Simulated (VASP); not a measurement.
HfC: geometry relaxation (part 2 of 2)

Continued. System: HfC (Fm-3m, 2 atoms in the cell). Method: Kohn-Sham DFT of a periodic cell, PBEsol, VASP PAW PBE potentials, recommended, no spin polarisation (VASP 6.6.1); cutoff 300 eV, 16×16×16 k-mesh, Gaussian smearing of 0.1 eV. The structure derives from a Materials Project entry.

Geometry of the input (Å; fractional positions):
```
0.0000  2.3171  2.3171
2.3171  0.0000  2.3171
2.3171  2.3171  0.0000
Hf 0.0000  0.0000  0.0000
C  0.5000  0.5000  0.5000
```

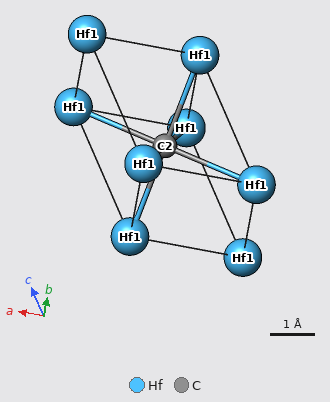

*The geometry at step 2, counting from 0 (ball-and-stick view of the cell of the calculation, seen at an oblique angle; atoms are numbered from 1 in the order of the input).*

## Parts of OUTCAR, continued
```
   NGX =  9   NGY =  9   NGZ =  9

--------------------------------------- Ionic step        1  -------------------------------------------

 number of electron      14.0000003 magnetization

 Free energy of the ion-electron system (eV)
  ---------------------------------------------------
  ext. energy  EPLUGINS =         0.00000000
  ---------------------------------------------------
  free energy    TOTEN  =       -22.19730995 eV

  energy without entropy =      -22.19506715  energy(sigma->0) =      -22.19618855

------------------------ aborting loop because EDIFF is reached ----------------------------------------

  FORCE on cell =-STRESS in cart. coord.  units (eV):
  Direction    XX          YY          ZZ          XY          YZ          ZX
  --------------------------------------------------------------------------------------
  -------------------------------------------------------------------------------------
  Total       -1.7761549     -1.7761549     -1.7761549      0.0000000     -0.0000000      0.0000000
  in kB     -114.3681913   -114.3681913   -114.3681913      0.0000000     -0.0000000      0.0000000
  external PRESSURE =    -114.3681913 kB  Pullay stress =       0.0000000 kB

 VOLUME and BASIS-vectors are now :
 -----------------------------------------------------------------------------
  energy-cutoff  :      300.00
  volume of cell :       24.88
      direct lattice vectors                 reciprocal lattice vectors
     0.000000000  2.317138840  2.317138840    -0.215783358  0.215783358  0.215783358
     2.317138840  0.000000000  2.317138840     0.215783358 -0.215783358  0.215783358
     2.317138840  2.317138840  0.000000000     0.215783358  0.215783358 -0.215783358

 POSITION                                       TOTAL-FORCE (eV/Angst)
 -----------------------------------------------------------------------------------
      0.00000      0.00000      0.00000         0.000000      0.000000      0.000000
      2.31714      2.31714      2.31714         0.000000      0.000000      0.000000
 -----------------------------------------------------------------------------------
    total drift:                                0.000000     -0.000000      0.000000

  FREE ENERGIE OF THE ION-ELECTRON SYSTEM (eV)
  ---------------------------------------------------
  free  energy   TOTEN  =       -22.1973099457 eV

  energy  without entropy=      -22.1950671515  energy(sigma->0) =      -22.19618855

--------------------------------------- Ionic step        2  -------------------------------------------

 number of electron      14.0000004 magnetization

------------------------ aborting loop because EDIFF is reached ----------------------------------------

  FORCE on cell =-STRESS in cart. coord.  units (eV):
  Direction    XX          YY          ZZ          XY          YZ          ZX
  --------------------------------------------------------------------------------------
  -------------------------------------------------------------------------------------
  Total        4.1820117      4.1820117      4.1820117      0.0000000     -0.0000000      0.0000000
  in kB      307.0862792    307.0862792    307.0862792      0.0000000     -0.0000000      0.0000000
  external PRESSURE =     307.0862792 kB  Pullay stress =       0.0000000 kB

 VOLUME and BASIS-vectors are now :
 -----------------------------------------------------------------------------
  energy-cutoff  :      300.00
  volume of cell :       21.82
      direct lattice vectors                 reciprocal lattice vectors
     0.000000000  2.217865167  2.217865167    -0.225442019  0.225442019  0.225442019
     2.217865167  0.000000000  2.217865167     0.225442019 -0.225442019  0.225442019
     2.217865167  2.217865167  0.000000000     0.225442019  0.225442019 -0.225442019

 POSITION                                       TOTAL-FORCE (eV/Angst)
 -----------------------------------------------------------------------------------
      0.00000      0.00000      0.00000         0.000000      0.000000      0.000000
      2.21787      2.21787      2.21787         0.000000     -0.000000     -0.000000
 -----------------------------------------------------------------------------------
    total drift:                                0.000000     -0.000000      0.000000

  FREE ENERGIE OF THE ION-ELECTRON SYSTEM (eV)
  ---------------------------------------------------
  free  energy   TOTEN  =       -22.0545492408 eV

  energy  without entropy=      -22.0528834535  energy(sigma->0) =      -22.05371635

--------------------------------------- Ionic step        3  -------------------------------------------

 number of electron      13.9999995 magnetization

------------------------ aborting loop because EDIFF is reached ----------------------------------------

  FORCE on cell =-STRESS in cart. coord.  units (eV):
  Direction    XX          YY          ZZ          XY          YZ          ZX
  --------------------------------------------------------------------------------------
  -------------------------------------------------------------------------------------
  Total       -0.0581046     -0.0581046     -0.0581046      0.0000000      0.0000000     -0.0000000
  in kB       -3.8987197     -3.8987197     -3.8987197      0.0000000      0.0000000     -0.0000000
  external PRESSURE =      -3.8987197 kB  Pullay stress =       0.0000000 kB

 VOLUME and BASIS-vectors are now :
 -----------------------------------------------------------------------------
  energy-cutoff  :      300.00
  volume of cell :       23.88
      direct lattice vectors                 reciprocal lattice vectors
     0.000000000  2.285544946  2.285544946    -0.218766208  0.218766208  0.218766208
     2.285544946  0.000000000  2.285544946     0.218766208 -0.218766208  0.218766208
     2.285544946  2.285544946  0.000000000     0.218766208  0.218766208 -0.218766208

 POSITION                                       TOTAL-FORCE (eV/Angst)
 -----------------------------------------------------------------------------------
      0.00000      0.00000      0.00000         0.000000      0.000000      0.000000
      2.28554      2.28554      2.28554        -0.000000     -0.000000     -0.000000
 -----------------------------------------------------------------------------------
    total drift:                                0.000000     -0.000000      0.000000

  FREE ENERGIE OF THE ION-ELECTRON SYSTEM (eV)
  ---------------------------------------------------
  free  energy   TOTEN  =       -22.2354833212 eV

  energy  without entropy=      -22.2332274132  energy(sigma->0) =      -22.23435537

--------------------------------------- Ionic step        4  -------------------------------------------

 number of electron      13.9999995 magnetization

 Free energy of the ion-electron system (eV)
  ---------------------------------------------------
  ext. energy  EPLUGINS =         0.00000000
  ---------------------------------------------------
  free energy    TOTEN  =       -22.23551867 eV

  energy without entropy =      -22.23326536  energy(sigma->0) =      -22.23439201

 E-fermi :   6.2010     XC(G=0): -12.6834

 val. band max:        6.2006003950   @ k =   0.1250   0.0625   0.0000
 cond. band min:       6.2025930517   @ k =   0.0625   0.0625   0.0000
 fundamental gap:      0.0019926568
 Fermi energy:         6.2009683485

 k-point     1 :       0.0000    0.0000    0.0000
  band No.  band energies     occupation
      1     -23.0174      2.00000
      2     -23.0174      2.00000
      3     -23.0174      2.00000
      4      -6.3711      2.00000
      5       7.3098      0.00000
      6       7.3098      0.00000
      7       7.3098      0.00000
      8       7.5814      0.00000
      9       7.5814      0.00000
     10       7.5814      0.00000
     11       9.7508      0.00000

 k-point     2 :       0.0625    0.0000    0.0000
  band No.  band energies     occupation
      1     -23.0522      2.00000
      2     -23.0207      2.00000
      3     -23.0207      2.00000
      4      -6.2632      2.00000
      5       6.4695      0.00015
      6       6.7322      0.00000
      7       6.7322      0.00000
      8       7.8278      0.00000
      9       7.8278      0.00000
     10       8.1455      0.00000
     11      10.2897      0.00000

 k-point     3 :       0.1250    0.0000    0.0000
  band No.  band energies     occupation
      1     -23.1493      2.00000
      2     -23.0299      2.00000
      3     -23.0299      2.00000
      4      -5.9489      2.00000
      5       5.3682      2.00000
      6       5.8714      2.00000
      7       5.8714      2.00000
      8       8.1824      0.00000
      9       8.1824      0.00000
     10       8.5937      0.00000
     11      11.4287      0.00000

 k-point     4 :       0.1875    0.0000    0.0000
  band No.  band energies     occupation
      1     -23.2906      2.00000
      2     -23.0433      2.00000
      3     -23.0433      2.00000
      4      -5.4546      2.00000
      5       4.2184      2.00000
      6       5.0565      2.00000
      7       5.0565      2.00000
      8       8.6940      0.00000
      9       8.6940      0.00000
     10       8.9441      0.00000
     11      12.7824      0.00000

 k-point     5 :       0.2500    0.0000    0.0000
  band No.  band energies     occupation
      1     -23.4525      2.00000
      2     -23.0592      2.00000
      3     -23.0592      2.00000
      4      -4.8201      2.00000
      5       3.0800      2.00000
      6       4.3511      2.00000
      7       4.3511      2.00000
      8       9.3237      0.00000
      9       9.3584      0.00000
     10       9.3584      0.00000
     11      14.2036      0.00000

 [... the levels of 18 k-points are left out ...]

 k-point    24 :      -0.0625    0.0625    0.0000
  band No.  band energies     occupation
      1     -23.0999      2.00000
      2     -23.0398      2.00000
      3     -23.0197      2.00000
      4      -6.0876      2.00000
      5       5.8110      2.00000
      6       6.1214      1.73966
      7       6.2235      0.75012
      8       7.7527      0.00000
      9       8.4735      0.00000
     10       8.4909      0.00000
     11      10.3966      0.00000

 [... further k-points ...]

------------------------ aborting loop because EDIFF is reached ----------------------------------------

  FORCE on cell =-STRESS in cart. coord.  units (eV):
  Direction    XX          YY          ZZ          XY          YZ          ZX
  --------------------------------------------------------------------------------------
  -------------------------------------------------------------------------------------
  Total       -0.0015460     -0.0015460     -0.0015460      0.0000000      0.0000000      0.0000000
  in kB       -0.1038607     -0.1038607     -0.1038607      0.0000000      0.0000000      0.0000000
  external PRESSURE =      -0.1038607 kB  Pullay stress =       0.0000000 kB

 VOLUME and BASIS-vectors are now :
 -----------------------------------------------------------------------------
  energy-cutoff  :      300.00
  volume of cell :       23.85
      direct lattice vectors                 reciprocal lattice vectors
     0.000000000  2.284617493  2.284617493    -0.218855017  0.218855017  0.218855017
     2.284617493  0.000000000  2.284617493     0.218855017 -0.218855017  0.218855017
     2.284617493  2.284617493  0.000000000     0.218855017  0.218855017 -0.218855017

 POSITION                                       TOTAL-FORCE (eV/Angst)
 -----------------------------------------------------------------------------------
      0.00000      0.00000      0.00000        -0.000000     -0.000000     -0.000000
      2.28462      2.28462      2.28462         0.000000      0.000000      0.000000
 -----------------------------------------------------------------------------------
    total drift:                                0.000000     -0.000000     -0.000000

  FREE ENERGIE OF THE ION-ELECTRON SYSTEM (eV)
  ---------------------------------------------------
  free  energy   TOTEN  =       -22.2355186668 eV

  energy  without entropy=      -22.2332653622  energy(sigma->0) =      -22.23439201

 reached required accuracy - stopping structural energy minimisation
```

## CONTCAR
```
HfC
   1.00000000000000
     0.0000000000000000    2.2846174930217633    2.2846174930217633
     2.2846174930217633    0.0000000000000000    2.2846174930217633
     2.2846174930217633    2.2846174930217633    0.0000000000000000
  Hf              C
     1     1
Direct
     0.0000000000000000    0.0000000000000000    0.0000000000000000
     0.5000000000000000    0.5000000000000000    0.5000000000000000

  0.00000000E+00  0.00000000E+00  0.00000000E+00
  0.00000000E+00  0.00000000E+00  0.00000000E+00
```

## Trajectory as extended XYZ (Å, eV, eV/Å), 4 frames, from step=0 to step=3
```
2
Lattice="0.0000 2.3171 2.3171 2.3171 0.0000 2.3171 2.3171 2.3171 0.0000" Properties=species:S:1:pos:R:3:forces:R:3 step=0 energy=-22.19731
Hf    0.0000    0.0000    0.0000    0.0000   0.0000   0.0000
C     2.3171    2.3171    2.3171    0.0000   0.0000   0.0000
2
Lattice="0.0000 2.2179 2.2179 2.2179 0.0000 2.2179 2.2179 2.2179 0.0000" Properties=species:S:1:pos:R:3:forces:R:3 step=1 energy=-22.05455
Hf    0.0000    0.0000    0.0000    0.0000   0.0000   0.0000
C     2.2179    2.2179    2.2179    0.0000   0.0000   0.0000
2
Lattice="0.0000 2.2855 2.2855 2.2855 0.0000 2.2855 2.2855 2.2855 0.0000" Properties=species:S:1:pos:R:3:forces:R:3 step=2 energy=-22.23548
Hf    0.0000    0.0000    0.0000    0.0000   0.0000   0.0000
C     2.2855    2.2855    2.2855    0.0000   0.0000   0.0000
2
Lattice="0.0000 2.2846 2.2846 2.2846 0.0000 2.2846 2.2846 2.2846 0.0000" Properties=species:S:1:pos:R:3:forces:R:3 step=3 energy=-22.23552
Hf    0.0000    0.0000    0.0000    0.0000   0.0000   0.0000
C     2.2846    2.2846    2.2846    0.0000   0.0000   0.0000
```

## Key numbers

| quantity | value |
| --- | --- |
| outcome | converged |
| space group (tolerance 0.01 Å) | Fm-3m (225) |
| electrons treated | 14 |
| free energy | −22.2355 eV |
| Fermi energy | 6.201 eV |
| gap on the k-point mesh | none (metallic) |
| pressure | −0.01 GPa |
| final volume | 23.85 Å³ |
| largest force (length of the vector) at the end | under 0.001 eV/Å |
| final cell | a = 3.231 Å, b = 3.231 Å, c = 3.231 Å, α = 60.00°, β = 60.00°, γ = 60.00° |
| wall time | 38 s |
| peak memory | 0.11 GiB |

## Notes

Spin–orbit coupling is left out, which matters for Hf.

Hardware used: one MPI rank of AMD EPYC 9R14 (Zen 4). The host was shared with other jobs.

Follow-up:

There is a fault in the input of the VASP run above. ENCUT = 300 eV lies below the default cutoff (ENMAX) of the C potential. An incomplete basis shows most in the stress, where it acts as a false pressure (Pulay stress), and so also in a relaxed cell. The usual choice for stresses is about 1.3 times the largest ENMAX.

So the calculation was run again with this line in the INCAR, all else as before:

```
ENCUT = 520
```

|  | first run | second run |
| --- | --- | --- |
| relaxed volume per atom (Å³) | 11.92 | 12.21 |
| relaxed length of the first cell vector (Å) | 3.231 | 3.257 |

With the change the relaxed volume per atom grows by 0.29 Å³ (2.4 %). As far as this setting goes, the second run's values are the better ones. The other settings and the input cell are as before, and weren't tested.

Both runs used VASP 6.6.1, the later one in a build with local bug fixes that don't change this comparison. The second took 56 s on one core of an Intel Xeon Platinum 8375C, on a shared host.

The run was launched with:

```sh
cat potpaw_PBE.64/Hf_pv/POTCAR potpaw_PBE.64/C/POTCAR > POTCAR
mpirun -np 1 vasp_std > vasp.out
```
